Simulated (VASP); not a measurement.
```
Cd Se
1.0
     4.30000    0.00000    0.00000
     0.00000    7.02000    0.00000
     0.00000    0.00000   17.41303
Cd Se
8 8
Direct
  0.00000 0.00000 0.14357
  0.50000 0.50000 0.21486
  0.50000 0.00000 0.35743
  0.00000 0.50000 0.42871
  0.00000 0.00000 0.57129
  0.50000 0.50000 0.64257
  0.50000 0.00000 0.78514
  0.00000 0.50000 0.85643
  0.00000 0.38500 0.14357
  0.50000 0.88500 0.21486
  0.50000 0.38500 0.35743
  0.00000 0.88500 0.42871
  0.00000 0.38500 0.57129
  0.50000 0.88500 0.64257
  0.50000 0.38500 0.78514
  0.00000 0.88500 0.85643
```

Not relaxed (largest force 1.2 eV/Å).

Method: Kohn-Sham DFT of a periodic cell, PBEsol, VASP PAW PBE potentials, recommended (VASP).

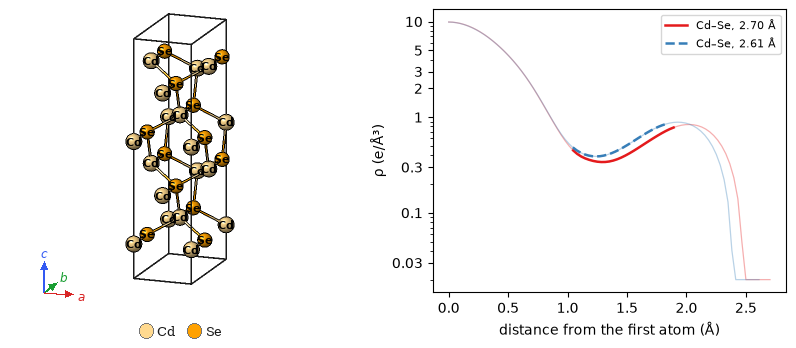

CdSe (slab). Valence pseudo-density along straight lines between neighbouring atoms. Thin, pale parts lie inside the atomic spheres. The structure is drawn too.

The density is the valence pseudo-density of a PAW calculation; it isn't the true density close to the nuclei.

Question: Compare the contacts.

Answer: Cd–Se (2.70 Å): ρ at the midpoint is about 0.34 e/Å³.
Cd–Se (2.61 Å): ρ at the midpoint is about 0.4 e/Å³.

The VASP run behind this took 3.4 min of wall time on 8 MPI ranks of Intel Xeon Platinum 8488C (Sapphire Rapids). Command: `mpirun -np 8 vasp_std > vasp.out`. The host was shared, so the time is rough.

Follow-up:

There is a warning in the output of the VASP run above:

```
The minimum charge density times volume of the cell along the axis
of the dipole correction is larger 1E-1, which could mean that your
workfunction is not accurate as there is no field free region in
your cell. Please consider either increasing the size of your cell
along the dipole correction (vacuum dimension) or perhaps
increasing the precision of your calculation.
```

The vacuum is too thin. The density hasn't died away where the dipole correction puts its step in the potential, so the correction isn't reliable.

The run was repeated with 8 Å more vacuum around the slab, and nothing else changed.

The warning no longer appears.

|  | first run | second run |
| --- | --- | --- |
| gap on the k mesh (eV) | 0.38 | 0.48 |
| energy per atom, σ → 0 (eV) | -2.9517 | -2.9458 |
| largest force on an atom (eV/Å) | 1.224 | 1.312 |

With the change the largest force rises by 0.088 eV/Å and the energy per atom rises by 0.0059 eV. As far as this setting goes, the second run's values are the better ones. The other settings are as before, and weren't tested. A separate warning, that VASP found no points to average the vacuum level over, does appear in the second run's output, so the level should be checked against the potential.

Both runs used VASP 6.6.1, the later one in a build with local bug fixes that don't change this comparison. The second took 33 min on one core of an Intel Xeon Platinum 8375C, on a shared host.
